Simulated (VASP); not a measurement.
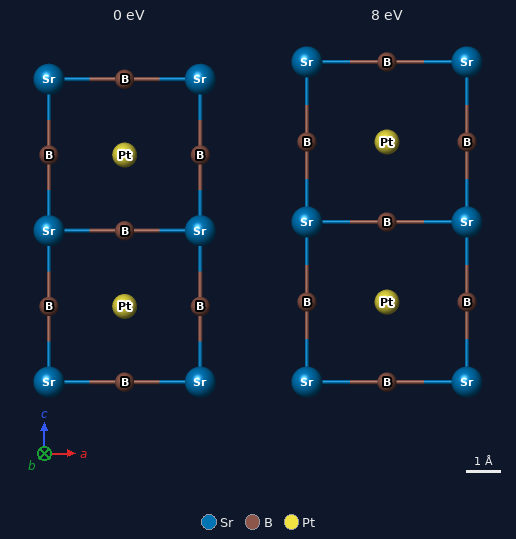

Crystalline SrB₃Pt (a generated structure, set up in Pm-3m), relaxed (cell and atoms) with several values of the Hubbard U on Pt d. The picture shows the first and the last member. The picture is a ball-and-stick view of the cell of the calculation, repeated 1 × 1 × 2 with one cell outlined, seen along the b axis.

Computed with VASP 6.6.1: PBE, VASP PAW PBE potentials, recommended. Set-up: plane-wave cutoff 600 eV; k-point mesh 5 × 5 × 5; occupations fermi-dirac; smearing width 0.05 eV; no spin polarisation.

```tsv
Hubbard U (eV)	volume (Å³/atom)	a (Å)
0	19.279	4.585
2	20.182	4.656
3	20.560	4.685
4	20.966	4.715
5	21.334	4.743
6	?	?
8	22.787	4.848
```

### Fill in the missing row.

A parabola through the three nearest rows (4, 5, 8) gives, with Lagrange weights, (−0.5000)(20.966) + (1.3333)(21.334) + (0.1667)(22.787) = 21.760 Å³/atom. The calculation gives 21.852 Å³/atom (a = 4.781 Å). The estimate is 0.092 Å³/atom too low. From the first member to the last: B–Sr 2.293 → 2.424 Å.

The whole series:

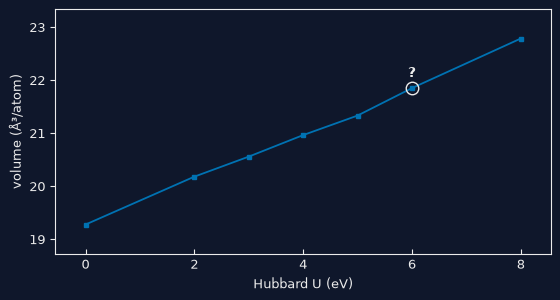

Wall time of the runs with 5 atoms in the input: PBE cell relaxation, 41 s; PBE+U cell relaxation (6 runs), 47 to 63 s each. They ran on one MPI rank of AMD EPYC 9R45 (Zen 5). Launch command: `mpirun -np 1 vasp_std > vasp.out`. Each time covers all that its run computed. The hosts were shared with other jobs.

A closer look at the VASP input:

There is a warning in the output of one of the VASP runs behind these results (SrB3Pt, PBE+U, 5×5×5 mesh):

```
Your highest band is occupied at some k-points! Unless you are
performing a calculation for an insulator or semiconductor, without
unoccupied bands, you have included TOO FEW BANDS!! Please increase
the parameter NBANDS in file INCAR to ensure that the highest band
is unoccupied at all k-points. It is always recommended to include
a few unoccupied bands to accelerate the convergence of
molecular-dynamics runs (even for insulators or semiconductors),
since the presence of unoccupied bands improves wavefunction
prediction and helps to suppress 'band-crossings'.
```

With 18 bands the highest one wasn't always empty. A run without an empty band can't tell whether further states should be occupied, and if they should, its results are off.

The run was repeated with this line in the INCAR, and nothing else changed:

```
NBANDS = 26
```

The warning no longer appears.

|  | first run | second run |
| --- | --- | --- |
| relaxed volume per atom (Å³) | 22.79 | 22.79 |
| relaxed length of the first cell vector (Å) | 4.848 | 4.848 |

Here the values hardly move, which could only be known by checking.

Both runs used VASP 6.6.1, the later one in a build with local bug fixes. The second took 66 s on one core of an Intel Xeon 6975P-C, on a shared host.
